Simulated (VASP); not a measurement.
**Geometry relaxation, with input and output: SbW$_{2}$ (part 2 of 2)**

Continued. System: SbW$_{2}$ (3 atoms in the cell). Method: Kohn-Sham DFT of a periodic cell, PBEsol, VASP PAW PBE potentials, recommended, no spin polarisation (VASP 6.6.1); cutoff 600 eV, 7×7×7 k-mesh, fermi-dirac of 0.05 eV. The structure was built on a prototype by a generator; it need not be a known phase. It belongs to a series of runs on one base structure; here: xc = PBEsol.

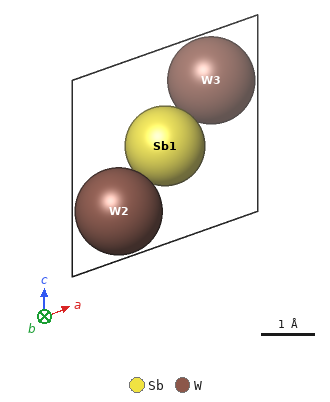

The geometry at step 1, counting from 0 (spheres-only view of the cell of the calculation, along the b axis; atoms are numbered from 1 in the order of the input).

Parts of OUTCAR, continued
```
 -----------------------------------------------------------------------------------
      3.13301      3.13301      3.13301        -0.000000     -0.000000     -0.000000
      1.56651      1.56651      1.56651         0.000000      0.000000      0.000000
      4.69951      4.69951      4.69951        -0.000000     -0.000000     -0.000000
 -----------------------------------------------------------------------------------
    total drift:                                0.000000      0.000000      0.000000

  FREE ENERGIE OF THE ION-ELECTRON SYSTEM (eV)
  ---------------------------------------------------
  free  energy   TOTEN  =       -27.6659912454 eV

  energy  without entropy=      -27.6302464476  energy(sigma->0) =      -27.64811885

--------------------------------------- Ionic step        2  -------------------------------------------

 number of electron      33.0000003 magnetization

 E-fermi :  10.4348     XC(G=0): -12.3619

 val. band max:       10.4009377796   @ k =  -0.4286   0.1429   0.0000
 cond. band min:      10.4468915175   @ k =   0.2857   0.2857   0.0000
 fundamental gap:      0.0459537380
 Fermi energy:        10.4348095779

 k-point     1 :       0.0000    0.0000    0.0000
  band No.  band energies     occupation
      1     -63.4312      2.00000
      2     -63.3823      2.00000
      3     -27.8172      2.00000
      4     -27.8172      2.00000
      5     -27.8172      2.00000
      6     -27.5540      2.00000
      7     -27.5540      2.00000
      8     -27.5540      2.00000
      9      -2.3929      2.00000
     10       4.8688      2.00000
     11       4.8688      2.00000
     12       4.8688      2.00000
     13       7.0132      2.00000
     14       7.0132      2.00000
     15      11.6487      0.00000
     16      12.3883      0.00000
     17      12.3885      0.00000
     18      12.3984      0.00000
     19      15.3641      0.00000
     20      15.5095      0.00000

 k-point     2 :       0.1429    0.0000    0.0000
  band No.  band energies     occupation
      1     -63.4287      2.00000
      2     -63.3846      2.00000
      3     -27.8103      2.00000
      4     -27.8053      2.00000
      5     -27.8053      2.00000
      6     -27.5707      2.00000
      7     -27.5680      2.00000
      8     -27.5680      2.00000
      9      -2.1526      2.00000
     10       4.6644      2.00000
     11       5.0261      2.00000
     12       5.0261      2.00000
     13       7.1902      2.00000
     14       7.1902      2.00000
     15      11.6277      0.00000
     16      11.9839      0.00000
     17      12.0013      0.00000
     18      12.3814      0.00000
     19      13.1600      0.00000
     20      13.3577      0.00000

 k-point     3 :       0.2857    0.0000    0.0000
  band No.  band energies     occupation
      1     -63.4218      2.00000
      2     -63.3911      2.00000
      3     -27.7864      2.00000
      4     -27.7716      2.00000
      5     -27.7716      2.00000
      6     -27.6167      2.00000
      7     -27.6068      2.00000
      8     -27.6068      2.00000
      9      -1.5388      2.00000
     10       4.2691      2.00000
     11       5.4301      2.00000
     12       5.4301      2.00000
     13       7.7241      2.00000
     14       7.7241      2.00000
     15      10.2799      1.91369
     16      11.0331      0.00001
     17      11.0331      0.00001
     18      11.3683      0.00000
     19      11.5493      0.00000
     20      11.5493      0.00000

 k-point     4 :       0.4286    0.0000    0.0000
  band No.  band energies     occupation
      1     -63.4117      2.00000
      2     -63.4008      2.00000
      3     -27.7422      2.00000
      4     -27.7216      2.00000
      5     -27.7216      2.00000
      6     -27.6787      2.00000
      7     -27.6608      2.00000
      8     -27.6608      2.00000
      9      -0.9360      2.00000
     10       3.9532      2.00000
     11       5.8342      2.00000
     12       5.8342      2.00000
     13       8.5445      2.00000
     14       8.5445      2.00000
     15       9.4449      2.00000
     16       9.8863      1.99997
     17      10.1970      1.98293
     18      10.1970      1.98293
     19      10.2165      1.97494
     20      10.2165      1.97494

 k-point     5 :       0.1429    0.1429    0.0000
  band No.  band energies     occupation
      1     -63.4280      2.00000
      2     -63.3852      2.00000
      3     -27.8283      2.00000
      4     -27.8283      2.00000
      5     -27.7566      2.00000
      6     -27.6262      2.00000
      7     -27.5462      2.00000
      8     -27.5462      2.00000
      9      -2.0750      2.00000
     10       4.4166      2.00000
     11       5.1909      2.00000
     12       5.1909      2.00000
     13       7.1137      2.00000
     14       7.3236      2.00000
     15      11.5461      0.00000
     16      11.5486      0.00000
     17      11.6123      0.00000
     18      12.4939      0.00000
     19      12.5941      0.00000
     20      14.6790      0.00000

 [... the levels of 14 k-points are left out ...]

 k-point    20 :      -0.2857    0.4286    0.1429
  band No.  band energies     occupation
      1     -63.4071      2.00000
      2     -63.4050      2.00000
      3     -27.9073      2.00000
      4     -27.8762      2.00000
      5     -27.7391      2.00000
      6     -27.6545      2.00000
      7     -27.5214      2.00000
      8     -27.4998      2.00000
      9      -0.3991      2.00000
     10       4.1502      2.00000
     11       4.7198      2.00000
     12       6.7110      2.00000
     13       7.3812      2.00000
     14       8.3174      2.00000
     15       8.4999      2.00000
     16       9.9351      1.99991
     17      10.1811      1.98757
     18      10.8833      0.00025
     19      11.1271      0.00000
     20      11.4954      0.00000

------------------------ aborting loop because EDIFF is reached ----------------------------------------

  FORCE on cell =-STRESS in cart. coord.  units (eV):
  Direction    XX          YY          ZZ          XY          YZ          ZX
  --------------------------------------------------------------------------------------
  -------------------------------------------------------------------------------------
  Total        5.0846597      5.0846597      5.0846597      0.0000000     -0.0000000      0.0000000
  in kB      145.9703063    145.9703063    145.9703063      0.0000000     -0.0000000      0.0000000
  external PRESSURE =     145.9703063 kB  Pullay stress =       0.0000000 kB

 VOLUME and BASIS-vectors are now :
 -----------------------------------------------------------------------------
  energy-cutoff  :      600.00
  volume of cell :       55.81
      direct lattice vectors                 reciprocal lattice vectors
    -0.000000000  3.033141381  3.033141381    -0.164845596  0.164845596  0.164845596
     3.033141381  0.000000000  3.033141381     0.164845596 -0.164845596  0.164845596
     3.033141381  3.033141381 -0.000000000     0.164845596  0.164845596 -0.164845596

 POSITION                                       TOTAL-FORCE (eV/Angst)
 -----------------------------------------------------------------------------------
      3.03314      3.03314      3.03314         0.000000     -0.000000      0.000000
      1.51657      1.51657      1.51657        -0.000000     -0.000000     -0.000000
      4.54971      4.54971      4.54971         0.000000      0.000000      0.000000
 -----------------------------------------------------------------------------------
    total drift:                                0.000000      0.000000      0.000000

  FREE ENERGIE OF THE ION-ELECTRON SYSTEM (eV)
  ---------------------------------------------------
  free  energy   TOTEN  =       -27.5268703224 eV

  energy  without entropy=      -27.4965057961  energy(sigma->0) =      -27.51168806

--------------------------------------- Ionic step        3  -------------------------------------------

 number of electron      32.9999997 magnetization

 Free energy of the ion-electron system (eV)
  ---------------------------------------------------
  ext. energy  EPLUGINS =         0.00000000
  ---------------------------------------------------
  free energy    TOTEN  =       -27.69544000 eV

  energy without entropy =      -27.66149486  energy(sigma->0) =      -27.67846743

 E-fermi :   9.5267     XC(G=0): -12.0123

 val. band max:        9.5012579792   @ k =  -0.4286   0.1429   0.0000
 cond. band min:       9.5347084416   @ k =   0.2857   0.2857   0.0000
 fundamental gap:      0.0334504624
 Fermi energy:         9.5266790063

 k-point     1 :       0.0000    0.0000    0.0000
  band No.  band energies     occupation
      1     -64.4627      2.00000
      2     -64.4279      2.00000
      3     -28.7810      2.00000
      4     -28.7810      2.00000
      5     -28.7810      2.00000
      6     -28.5733      2.00000
      7     -28.5733      2.00000
      8     -28.5733      2.00000
      9      -2.8791      2.00000
     10       4.3278      2.00000
     11       4.3278      2.00000
     12       4.3278      2.00000
     13       6.3938      2.00000
     14       6.3938      2.00000
     15      10.4464      0.00000
     16      11.2641      0.00000
     17      11.2673      0.00000
     18      11.2676      0.00000
     19      13.2219      0.00000
     20      13.2241      0.00000

 k-point     2 :       0.1429    0.0000    0.0000
  band No.  band energies     occupation
      1     -64.4609      2.00000
      2     -64.4295      2.00000
      3     -28.7748      2.00000
      4     -28.7715      2.00000
      5     -28.7715      2.00000
      6     -28.5861      2.00000
      7     -28.5842      2.00000
      8     -28.5842      2.00000
      9      -2.6623      2.00000
     10       4.1011      2.00000
     11       4.4664      2.00000
     12       4.4664      2.00000
     13       6.5562      2.00000
     14       6.5562      2.00000
     15      10.5788      0.00000
     16      10.9017      0.00000
     17      10.9048      0.00000
     18      11.1375      0.00000
     19      12.0344      0.00000
     20      12.1140      0.00000

 k-point     3 :       0.2857    0.0000    0.0000
  band No.  band energies     occupation
      1     -64.4561      2.00000
      2     -64.4342      2.00000
      3     -28.7545      2.00000
      4     -28.7445      2.00000
      5     -28.7445      2.00000
      6     -28.6213      2.00000
      7     -28.6145      2.00000
      8     -28.6145      2.00000
      9      -2.1096      2.00000
     10       3.6584      2.00000
     11       4.8192      2.00000
     12       4.8192      2.00000
     13       7.0465      2.00000
     14       7.0465      2.00000
     15       9.3685      1.91886
     16      10.0427      0.00007
     17      10.0427      0.00007
     18      10.2875      0.00000
     19      10.5456      0.00000
     20      10.5458      0.00000

 k-point     4 :       0.4286    0.0000    0.0000
  band No.  band energies     occupation
      1     -64.4489      2.00000
      2     -64.4411      2.00000
      3     -28.7186      2.00000
      4     -28.7046      2.00000
      5     -28.7046      2.00000
      6     -28.6692      2.00000
      7     -28.6571      2.00000
      8     -28.6571      2.00000
      9      -1.5688      2.00000
     10       3.3011      2.00000
     11       5.1663      2.00000
     12       5.1663      2.00000
     13       7.7976      2.00000
     14       7.7976      2.00000
     15       8.6246      2.00000
     16       8.9260      1.99999
     17       9.3024      1.97770
     18       9.3024      1.97770
     19       9.3334      1.95897
     20       9.3334      1.95896

 k-point     5 :       0.1429    0.1429    0.0000
  band No.  band energies     occupation
      1     -64.4605      2.00000
      2     -64.4300      2.00000
      3     -28.7890      2.00000
      4     -28.7890      2.00000
      5     -28.7333      2.00000
      6     -28.6287      2.00000
      7     -28.5675      2.00000
      8     -28.5675      2.00000
      9      -2.5919      2.00000
     10       3.8719      2.00000
     11       4.6112      2.00000
     12       4.6112      2.00000
     13       6.4902      2.00000
     14       6.6735      2.00000
     15      10.5158      0.00000
     16      10.5159      0.00000
     17      10.5375      0.00000
     18      11.3284      0.00000
     19      11.3831      0.00000
     20      13.4098      0.00000

 [... the levels of 14 k-points are left out ...]

 k-point    20 :      -0.2857    0.4286    0.1429
  band No.  band energies     occupation
      1     -64.4456      2.00000
      2     -64.4441      2.00000
      3     -28.8463      2.00000
      4     -28.8232      2.00000
      5     -28.7173      2.00000
      6     -28.6520      2.00000
      7     -28.5492      2.00000
      8     -28.5324      2.00000
      9      -1.0739      2.00000
     10       3.4998      2.00000
     11       4.0356      2.00000
     12       5.9409      2.00000
     13       6.7351      2.00000
     14       7.5821      2.00000
     15       7.7088      2.00000
     16       9.0790      1.99974
     17       9.2834      1.98469
     18       9.9341      0.00058
     19      10.1299      0.00001
     20      10.4968      0.00000

------------------------ aborting loop because EDIFF is reached ----------------------------------------

  FORCE on cell =-STRESS in cart. coord.  units (eV):
  Direction    XX          YY          ZZ          XY          YZ          ZX
  --------------------------------------------------------------------------------------
  -------------------------------------------------------------------------------------
  Total       -0.0527188     -0.0527188     -0.0527188      0.0000000      0.0000000      0.0000000
  in kB       -1.4131209     -1.4131209     -1.4131209      0.0000000      0.0000000      0.0000000
  external PRESSURE =      -1.4131209 kB  Pullay stress =       0.0000000 kB

 VOLUME and BASIS-vectors are now :
 -----------------------------------------------------------------------------
  energy-cutoff  :      600.00
  volume of cell :       59.77
      direct lattice vectors                 reciprocal lattice vectors
    -0.000000000  3.103288425  3.103288425    -0.161119410  0.161119410  0.161119410
     3.103288425  0.000000000  3.103288425     0.161119410 -0.161119410  0.161119410
     3.103288425  3.103288425 -0.000000000     0.161119410  0.161119410 -0.161119410

 POSITION                                       TOTAL-FORCE (eV/Angst)
 -----------------------------------------------------------------------------------
      3.10329      3.10329      3.10329        -0.000000     -0.000000     -0.000000
      1.55164      1.55164      1.55164        -0.000000     -0.000000     -0.000000
      4.65493      4.65493      4.65493         0.000000      0.000000      0.000000
 -----------------------------------------------------------------------------------
    total drift:                                0.000000      0.000000      0.000000

  FREE ENERGIE OF THE ION-ELECTRON SYSTEM (eV)
  ---------------------------------------------------
  free  energy   TOTEN  =       -27.6954399958 eV

  energy  without entropy=      -27.6614948623  energy(sigma->0) =      -27.67846743

 reached required accuracy - stopping structural energy minimisation
```

CONTCAR
```
SbW2
   1.00000000000000
    -0.0000000000000000    3.1032884248558283    3.1032884248558283
     3.1032884248558283    0.0000000000000000    3.1032884248558283
     3.1032884248558283    3.1032884248558283   -0.0000000000000000
  Sb              W
     1     2
Direct
     0.5000000000000000    0.5000000000000000    0.5000000000000000
     0.2500000000000000    0.2500000000000000    0.2500000000000000
     0.7500000000000000    0.7500000000000000    0.7500000000000000

  0.00000000E+00  0.00000000E+00  0.00000000E+00
  0.00000000E+00  0.00000000E+00  0.00000000E+00
  0.00000000E+00  0.00000000E+00  0.00000000E+00
```

Trajectory as extended XYZ (Å, eV, eV/Å), 3 frames, from step=0 to step=2
```
3
Lattice="0.0000 3.1330 3.1330 3.1330 0.0000 3.1330 3.1330 3.1330 0.0000" Properties=species:S:1:pos:R:3:forces:R:3 step=0 energy=-27.66599
Sb    3.1330    3.1330    3.1330    0.0000   0.0000   0.0000
W     1.5665    1.5665    1.5665    0.0000   0.0000   0.0000
W     4.6995    4.6995    4.6995    0.0000   0.0000   0.0000
3
Lattice="-0.0000 3.0331 3.0331 3.0331 0.0000 3.0331 3.0331 3.0331 -0.0000" Properties=species:S:1:pos:R:3:forces:R:3 step=1 energy=-27.52687
Sb    3.0331    3.0331    3.0331    0.0000   0.0000   0.0000
W     1.5166    1.5166    1.5166    0.0000   0.0000   0.0000
W     4.5497    4.5497    4.5497    0.0000   0.0000   0.0000
3
Lattice="-0.0000 3.1033 3.1033 3.1033 0.0000 3.1033 3.1033 3.1033 -0.0000" Properties=species:S:1:pos:R:3:forces:R:3 step=2 energy=-27.69544
Sb    3.1033    3.1033    3.1033    0.0000   0.0000   0.0000
W     1.5516    1.5516    1.5516    0.0000   0.0000   0.0000
W     4.6549    4.6549    4.6549    0.0000   0.0000   0.0000
```

This output came from the following input.

INCAR
```
SYSTEM = SbW2
  PREC = Accurate
  ENCUT = 600
  EDIFF = 1E-6
  ISMEAR = -1
  SIGMA = 0.05
  LREAL = .False.
  LASPH = .True.
  NELM = 100
  ALGO = Fast
  ISIF = 3
  LWAVE = .False.
  LCHARG = .False.
  GGA = PS
  IBRION = 2
  NSW = 60
  EDIFFG = -0.02
```

KPOINTS
```
regular mesh
0
Gamma
  7 7 7
  0 0 0
```

POSCAR
```
SbW2
1.0
    0.0000000000      3.1330100000      3.1330100000
    3.1330100000      0.0000000000      3.1330100000
    3.1330100000      3.1330100000      0.0000000000
Sb W
1 2
Direct
    0.5000000000      0.5000000000      0.5000000000
    0.2500000000      0.2500000000      0.2500000000
    0.7500000000      0.7500000000      0.7500000000
```

Run as:
```bash
mpirun -np 1 vasp_std > vasp.out
```

Key numbers

- outcome: converged
- space group (tolerance 0.01 Å): Fm-3m (225)
- electrons treated: 33
- free energy: −27.6954 eV
- Fermi energy: 9.527 eV
- gap on the k-point mesh: none (metallic)
- pressure: −0.14 GPa
- final volume: 59.77 Å³
- largest force (length of the vector) at the end: under 0.001 eV/Å
- final cell: a = 4.389 Å, b = 4.389 Å, c = 4.389 Å, α = 60.00°, β = 60.00°, γ = 60.00°
- hardware: 1 thread of Intel Xeon (Granite Rapids), 64 GiB of memory available, shared host
- wall time: 53 s
- peak memory: 0.22 GiB

Spin–orbit coupling is left out, which matters for W.

Checking the settings:

The output of the VASP run above holds a warning:

```
Your highest band is occupied at some k-points! Unless you are
performing a calculation for an insulator or semiconductor, without
unoccupied bands, you have included TOO FEW BANDS!! Please increase
the parameter NBANDS in file INCAR to ensure that the highest band
is unoccupied at all k-points. It is always recommended to include
a few unoccupied bands to accelerate the convergence of
molecular-dynamics runs (even for insulators or semiconductors),
since the presence of unoccupied bands improves wavefunction
prediction and helps to suppress 'band-crossings'.
```

With 20 bands the highest one wasn't always empty. A run without an empty band can't tell whether further states should be occupied, and if they should, its results are off.

The run was repeated with this line in the INCAR, and nothing else changed:

```
NBANDS = 28
```

The warning no longer appears.

|  | first run | second run |
| --- | --- | --- |
| energy per atom, σ → 0 (eV) | -9.2262 | -9.2262 |
| relaxed volume per atom (Å³) | 19.92 | 19.92 |
| relaxed length of the first cell vector (Å) | 4.389 | 4.388 |

Here the values hardly move, which could only be known by checking.

Both runs used VASP 6.6.1, the later one in a build with local bug fixes. The second took 73 s on one core of an Intel Xeon Platinum 8259CL, on a shared host.
